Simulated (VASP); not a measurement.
## Ta: geometry relaxation (part 2 of 2)

Continued. System: Ta (Im-3m, 1 atom in the cell). Method: Kohn-Sham DFT of a periodic cell, PBE, VASP PAW PBE potentials, recommended, no spin polarisation (VASP 6.6.1); cutoff 200 eV, 18×18×18 k-mesh, Gaussian smearing of 0.1 eV. The structure derives from an entry of the Crystallography Open Database.

Geometry of the input (Å; fractional positions):
```
-1.6513  1.6513  1.6513
1.6513  -1.6513  1.6513
1.6513  1.6513  -1.6513
Ta 0.0000  0.0000  0.0000
```

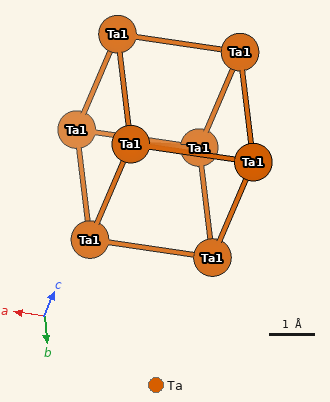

Figure 1. The geometry at step 1, counting from 0 (ball-and-stick view of the cell of the calculation, seen at an oblique angle; atoms are numbered from 1 in the order of the input).

### Parts of OUTCAR, continued
```
 Free energy of the ion-electron system (eV)
  ---------------------------------------------------
  ext. energy  EPLUGINS =         0.00000000
  ---------------------------------------------------
  free energy    TOTEN  =       -11.81324504 eV

  energy without entropy =      -11.80718586  energy(sigma->0) =      -11.81021545

------------------------ aborting loop because EDIFF is reached ----------------------------------------

  FORCE on cell =-STRESS in cart. coord.  units (eV):
  Direction    XX          YY          ZZ          XY          YZ          ZX
  --------------------------------------------------------------------------------------
  -------------------------------------------------------------------------------------
  Total       -0.1193747     -0.1193747     -0.1193747      0.0000000      0.0000000      0.0000000
  in kB      -10.6194145    -10.6194145    -10.6194145      0.0000000      0.0000000      0.0000000
  external PRESSURE =     -10.6194145 kB  Pullay stress =       0.0000000 kB

 VOLUME and BASIS-vectors are now :
 -----------------------------------------------------------------------------
  energy-cutoff  :      200.00
  volume of cell :       18.01
      direct lattice vectors                 reciprocal lattice vectors
    -1.651280000  1.651280000  1.651280000     0.000000000  0.302795407  0.302795407
     1.651280000 -1.651280000  1.651280000     0.302795407  0.000000000  0.302795407
     1.651280000  1.651280000 -1.651280000     0.302795407  0.302795407  0.000000000

 POSITION                                       TOTAL-FORCE (eV/Angst)
 -----------------------------------------------------------------------------------
      0.00000      0.00000      0.00000        -0.000000      0.000000     -0.000000
 -----------------------------------------------------------------------------------
    total drift:                               -0.000000     -0.000000     -0.000000

  FREE ENERGIE OF THE ION-ELECTRON SYSTEM (eV)
  ---------------------------------------------------
  free  energy   TOTEN  =       -11.8132450423 eV

  energy  without entropy=      -11.8071858621  energy(sigma->0) =      -11.81021545

--------------------------------------- Ionic step        2  -------------------------------------------

 number of electron      11.0000025 magnetization

------------------------ aborting loop because EDIFF is reached ----------------------------------------

  FORCE on cell =-STRESS in cart. coord.  units (eV):
  Direction    XX          YY          ZZ          XY          YZ          ZX
  --------------------------------------------------------------------------------------
  -------------------------------------------------------------------------------------
  Total        0.3384073      0.3384073      0.3384073      0.0000000      0.0000000      0.0000000
  in kB       30.6304329     30.6304329     30.6304329      0.0000000      0.0000000      0.0000000
  external PRESSURE =      30.6304329 kB  Pullay stress =       0.0000000 kB

 VOLUME and BASIS-vectors are now :
 -----------------------------------------------------------------------------
  energy-cutoff  :      200.00
  volume of cell :       17.70
      direct lattice vectors                 reciprocal lattice vectors
    -1.641770360  1.641770360  1.641770360     0.000000000  0.304549291  0.304549291
     1.641770360 -1.641770360  1.641770360     0.304549291  0.000000000  0.304549291
     1.641770360  1.641770360 -1.641770360     0.304549291  0.304549291  0.000000000

 POSITION                                       TOTAL-FORCE (eV/Angst)
 -----------------------------------------------------------------------------------
      1.64177      1.64177      1.64177        -0.000000     -0.000000      0.000000
 -----------------------------------------------------------------------------------
    total drift:                               -0.000000      0.000000     -0.000000

  FREE ENERGIE OF THE ION-ELECTRON SYSTEM (eV)
  ---------------------------------------------------
  free  energy   TOTEN  =       -11.8113686239 eV

  energy  without entropy=      -11.8053539761  energy(sigma->0) =      -11.80836130

--------------------------------------- Ionic step        3  -------------------------------------------

 number of electron      11.0000022 magnetization

 Free energy of the ion-electron system (eV)
  ---------------------------------------------------
  ext. energy  EPLUGINS =         0.00000000
  ---------------------------------------------------
  free energy    TOTEN  =       -11.81351933 eV

  energy without entropy =      -11.80746612  energy(sigma->0) =      -11.81049272

 E-fermi :   5.5473     XC(G=0): -12.6453

 val. band max:        5.5384262945   @ k =   0.3333   0.0000   0.0000
 cond. band min:       5.5576497715   @ k =   0.1111   0.0556   0.0556
 fundamental gap:      0.0192234770
 Fermi energy:         5.5472605513

 k-point     1 :       0.0000    0.0000    0.0000
  band No.  band energies     occupation
      1     -27.5331      2.00000
      2     -27.5331      2.00000
      3     -27.5331      2.00000
      4      -2.4111      2.00000
      5       6.2532      0.00000
      6       6.2532      0.00000
      7       6.2532      0.00000
      8       9.5515      0.00000
      9       9.5515      0.00000

 k-point     2 :       0.0556    0.0000    0.0000
  band No.  band energies     occupation
      1     -27.5723      2.00000
      2     -27.5451      2.00000
      3     -27.5334      2.00000
      4      -2.2717      2.00000
      5       6.1625      0.00000
      6       6.2456      0.00000
      7       6.3949      0.00000
      8       9.4064      0.00000
      9       9.5565      0.00000

 k-point     3 :       0.1111    0.0000    0.0000
  band No.  band energies     occupation
      1     -27.6841      2.00000
      2     -27.5796      2.00000
      3     -27.5341      2.00000
      4      -1.8681      2.00000
      5       5.9161      0.00000
      6       6.1360      0.00000
      7       6.8268      0.00000
      8       9.0950      0.00000
      9       9.5751      0.00000

 k-point     4 :       0.1667    0.0000    0.0000
  band No.  band energies     occupation
      1     -27.8514      2.00000
      2     -27.6319      2.00000
      3     -27.5352      2.00000
      4      -1.2462      2.00000
      5       5.5693      0.75578
      6       5.8910      0.00000
      7       7.4827      0.00000
      8       8.8770      0.00000
      9       9.6228      0.00000

 k-point     5 :       0.2222    0.0000    0.0000
  band No.  band energies     occupation
      1     -28.0510      2.00000
      2     -27.6953      2.00000
      3     -27.5365      2.00000
      4      -0.4919      2.00000
      5       5.1874      2.00000
      6       5.5771      0.67340
      7       8.3738      0.00000
      8       8.9085      0.00000
      9       9.7020      0.00000

 [... the levels of 18 k-points are left out ...]

 k-point    24 :       0.3889    0.1111    0.0000
  band No.  band energies     occupation
      1     -28.6501      2.00000
      2     -27.9498      2.00000
      3     -27.5939      2.00000
      4       1.5273      2.00000
      5       4.1061      2.00000
      6       6.2035      0.00000
      7       9.3209      0.00000
      8      10.6340      0.00000
      9      13.4933      0.00000

 [... further k-points ...]

------------------------ aborting loop because EDIFF is reached ----------------------------------------

  FORCE on cell =-STRESS in cart. coord.  units (eV):
  Direction    XX          YY          ZZ          XY          YZ          ZX
  --------------------------------------------------------------------------------------
  -------------------------------------------------------------------------------------
  Total        0.0003590      0.0003590      0.0003590      0.0000000      0.0000000     -0.0000000
  in kB        0.0320842      0.0320842      0.0320842      0.0000000      0.0000000     -0.0000000
  external PRESSURE =       0.0320842 kB  Pullay stress =       0.0000000 kB

 VOLUME and BASIS-vectors are now :
 -----------------------------------------------------------------------------
  energy-cutoff  :      200.00
  volume of cell :       17.93
      direct lattice vectors                 reciprocal lattice vectors
    -1.648778266  1.648778266  1.648778266     0.000000000  0.303254846  0.303254846
     1.648778266 -1.648778266  1.648778266     0.303254846  0.000000000  0.303254846
     1.648778266  1.648778266 -1.648778266     0.303254846  0.303254846  0.000000000

 POSITION                                       TOTAL-FORCE (eV/Angst)
 -----------------------------------------------------------------------------------
      0.00000      0.00000      0.00000        -0.000000      0.000000     -0.000000
 -----------------------------------------------------------------------------------
    total drift:                               -0.000000     -0.000000     -0.000000

  FREE ENERGIE OF THE ION-ELECTRON SYSTEM (eV)
  ---------------------------------------------------
  free  energy   TOTEN  =       -11.8135193267 eV

  energy  without entropy=      -11.8074661203  energy(sigma->0) =      -11.81049272

 reached required accuracy - stopping structural energy minimisation
```

### CONTCAR
```
Ta
   1.00000000000000
    -1.6487782663334247    1.6487782663334247    1.6487782663334247
     1.6487782663334247   -1.6487782663334247    1.6487782663334247
     1.6487782663334247    1.6487782663334247   -1.6487782663334247
  Ta
     1
Direct
     0.0000000000000000    0.0000000000000000    0.0000000000000000

  0.00000000E+00  0.00000000E+00  0.00000000E+00
```

### Trajectory as extended XYZ (Å, eV, eV/Å), 3 frames, from step=0 to step=2
```
1
Lattice="-1.6513 1.6513 1.6513 1.6513 -1.6513 1.6513 1.6513 1.6513 -1.6513" Properties=species:S:1:pos:R:3:forces:R:3 step=0 energy=-11.81325
Ta    0.0000    0.0000    0.0000    0.0000   0.0000   0.0000
1
Lattice="-1.6418 1.6418 1.6418 1.6418 -1.6418 1.6418 1.6418 1.6418 -1.6418" Properties=species:S:1:pos:R:3:forces:R:3 step=1 energy=-11.81137
Ta    1.6418    1.6418    1.6418    0.0000   0.0000   0.0000
1
Lattice="-1.6488 1.6488 1.6488 1.6488 -1.6488 1.6488 1.6488 1.6488 -1.6488" Properties=species:S:1:pos:R:3:forces:R:3 step=2 energy=-11.81352
Ta    0.0000    0.0000    0.0000    0.0000   0.0000   0.0000
```

### Summary

```tsv
quantity	value
outcome	converged
space group (tolerance 0.01 Å)	Im-3m (229)
electrons treated	11
free energy	−11.8135 eV
Fermi energy	5.547 eV
gap on the k-point mesh	none (metallic)
pressure	0.00 GPa
final volume	17.93 Å³
largest force (length of the vector) at the end	under 0.001 eV/Å
final cell	a = 2.856 Å, b = 2.856 Å, c = 2.856 Å, α = 109.47°, β = 109.47°, γ = 109.47°
hardware	1 thread of Intel Xeon (Sapphire Rapids), 360 GiB of memory available, shared host
wall time	9 s
peak memory	0.11 GiB
```

### Remarks

Spin–orbit coupling is left out, which matters for Ta.

Refining the calculation:

A setting needs another look in the VASP run above. ENCUT = 200 eV lies below the default cutoff (ENMAX) of the Ta_pv potential. An incomplete basis shows most in the stress, where it acts as a false pressure (Pulay stress), and so also in a relaxed cell. The usual choice for stresses is about 1.3 times the largest ENMAX.

So the calculation was run again with this line in the INCAR, all else as before:

```
ENCUT = 300
```

|  | first run | second run |
| --- | --- | --- |
| relaxed volume per atom (Å³) | 17.93 | 18.23 |
| relaxed length of the first cell vector (Å) | 2.856 | 2.872 |

With the change the relaxed volume per atom grows by 0.30 Å³ (1.7 %). As far as this setting goes, the second run's values are the better ones. The other settings and the input cell are as before, and weren't tested.

Both runs used VASP 6.6.1, the later one in a build with local bug fixes that don't change this comparison. The second took 13 s on one core of an Intel Xeon 6975P-C, on a shared host.

The run was launched with:

```sh
cat potpaw_PBE.64/Ta_pv/POTCAR > POTCAR
mpirun -np 1 vasp_std > vasp.out
```
